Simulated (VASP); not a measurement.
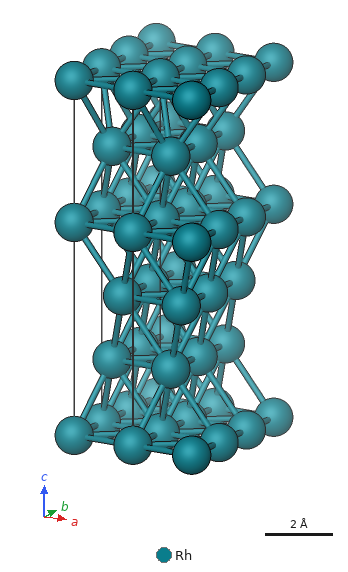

Starting structure of an interface cell of composition Rh. A ball-and-stick model of the cell of the calculation, repeated 2 × 3 × 1 with one cell outlined, seen slightly off an axis.

The run lets the atoms and part of the cell move.

Theory: Kohn-Sham DFT of a periodic cell, PBE, VASP PAW PBE potentials, recommended in VASP.

Input file:
```
PREC = Accurate
ENCUT = 230
EDIFF = 1E-6
ISMEAR = 1
SIGMA = 0.1
LREAL = F
LASPH = T
NELM = 120
ALGO = Normal
ISIF = 3
LWAVE = F
LCHARG = F
GGA = PE
IBRION = 2
NSW = 90
EDIFFG = -0.01
LATTICE_CONSTRAINTS = .FALSE. .FALSE. .TRUE.
KPAR = 2
```

Run as
```bash
cat potpaw_PBE.64/Rh_pv/POTCAR > POTCAR
mpirun -np 2 vasp_std > vasp.out
```

The structure:
```xyz
5
Lattice="2.6382 0.0000 0.0000 -1.3191 2.2848 0.0000 0.0000 0.0000 10.7706" Properties=species:S:1:pos:R:3 pbc="T T T"
Rh    0.0000    0.0000    0.0000
Rh    0.0000    1.5232    2.1541
Rh    1.3191    0.7616    4.3082
Rh    0.0000    0.0000    6.4624
Rh    0.0000    1.5232    8.6165
```

What does the optimiser find from here?

Answer. Over 6 geometry steps the energy falls by 17.0 meV per cell of the calculation. Largest force component: 0.14 eV/Å at the start, 0.0089 eV/Å at the end. The pressure goes from −9.42 to −4.24 GPa. The largest moves relative to the cell, 0.005 Å, are those of Rh atoms. The volume changes by −0.8 %, with a = b unchanged at 2.638 Å, c 10.771 → 10.682 Å (−0.8 %). Near-neighbour distances that change, for instance: Rh–Rh 2.638 → 2.621 Å. At step 1 the optimiser overshot: the energy rose above the start, and the next steps came back.

Timing: the PBE cell relaxation behind this (5 atoms in its input) needed 4.3 min of wall time on 2 MPI ranks of Intel Xeon 6975P-C (Granite Rapids). The host was shared with other jobs, which can slow a run.

Refining the calculation:

A setting needs another look in the VASP run above. ENCUT = 230 eV lies below the default cutoff (ENMAX) of the Rh_pv potential. An incomplete basis shows most in the stress, where it acts as a false pressure (Pulay stress), and so also in a relaxed cell. The usual choice for stresses is about 1.3 times the largest ENMAX.

So the calculation was run again with this line in the INCAR, all else as before:

```
ENCUT = 320
```

|  | first run | second run |
| --- | --- | --- |
| relaxed volume per atom (Å³) | 12.88 | 13.53 |
| relaxed length of the third cell vector (Å) | 10.682 | 11.220 |

With the change the relaxed volume per atom grows by 0.65 Å³ (5.0 %). As far as this setting goes, the second run's values are the better ones. But the second run ends far from its input cell, whose plane waves it kept, so it should be relaxed again from there. The other settings and the input cell are as before, and weren't tested. Both runs hold part of the cell fixed (LATTICE_CONSTRAINTS).

Both runs used VASP 6.6.1, the later one in a build with local bug fixes that don't change this comparison. The second took 28 min on one core of an Intel Xeon Platinum 8259CL, on a shared host.
